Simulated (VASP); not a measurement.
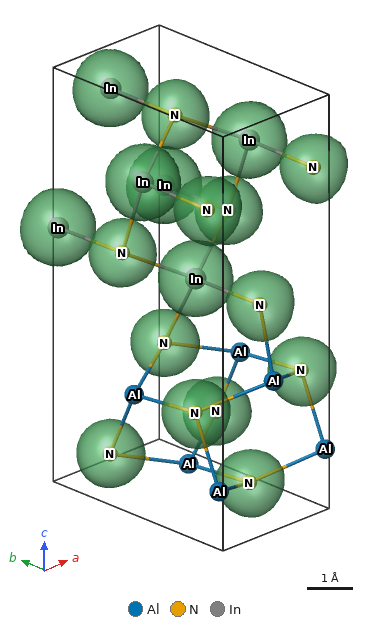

Figure. AlInN2 (interface cell). Isosurface of the valence charge density (pseudo) at 1 e/Å³ (green), seen at an oblique angle. Sticks mark near contacts.

Not relaxed (largest force component 0.3 eV/Å); computed pressure about −44 GPa in this cell.

These are results of Kohn-Sham DFT of a periodic cell, LDA, VASP PAW LDA potentials, recommended (VASP 6.6.1), not measurements.

How is the density connected at this value?

Answer. At this value the density breaks into separate islands; it holds about 60 % of the electrons treated as valence. It bridges none of the near contacts. It is pinched off along the sampled Al–N (1.78 Å), In–N (2.02 Å), Al–N (1.85 Å) and Al–N (1.92 Å) contacts. On the grid the lowest density along these lines, outside the cores, is 0.68 e/Å³ (Al–N, 1.78 Å), 0.76 e/Å³ (In–N, 2.02 Å), 0.59 e/Å³ (Al–N, 1.85 Å) and 0.52 e/Å³ (Al–N, 1.92 Å).

Metal or insulator at this level of theory?

Answer. It is gapped, with a Kohn–Sham gap of 0.80 eV on the k-point mesh (the band edges may lie off the mesh, which would make the gap smaller).

Timing: the VASP run behind this (16 atoms in its input) took 5.9 s (wall time) on 8 MPI ranks of AMD EPYC 7R13 (Zen 3). Launch command: `mpirun -np 8 vasp_std > vasp.out`. The host was shared with other jobs, which can slow a run.

Follow-up:

There is a fault in the input of the VASP run above. ENCUT = 220 eV lies below the default cutoff (ENMAX) of the N potential. An incomplete basis shows most in the stress, where it acts as a false pressure (Pulay stress), and so also in a relaxed cell. The usual choice for stresses is about 1.3 times the largest ENMAX.

So the calculation was run again with this line in the INCAR, and nothing else changed:

```
ENCUT = 520
```

|  | first run | second run |
| --- | --- | --- |
| pressure (GPa) | -43.89 | 19.10 |
| gap on the k mesh (eV) | 0.80 | 1.35 |
| largest force on an atom (eV/Å) | 0.345 | 0.178 |

With the change the pressure rises by 62.99 GPa and the gap rises by 0.55 eV. As far as this setting goes, the second run's values are the better ones. The other settings and the input cell are as before, and weren't tested.

Both runs used VASP 6.6.1, the later one in a build with local bug fixes that don't change this comparison. The second took 50 s on one core of an Intel Xeon 6975P-C, on a shared host.
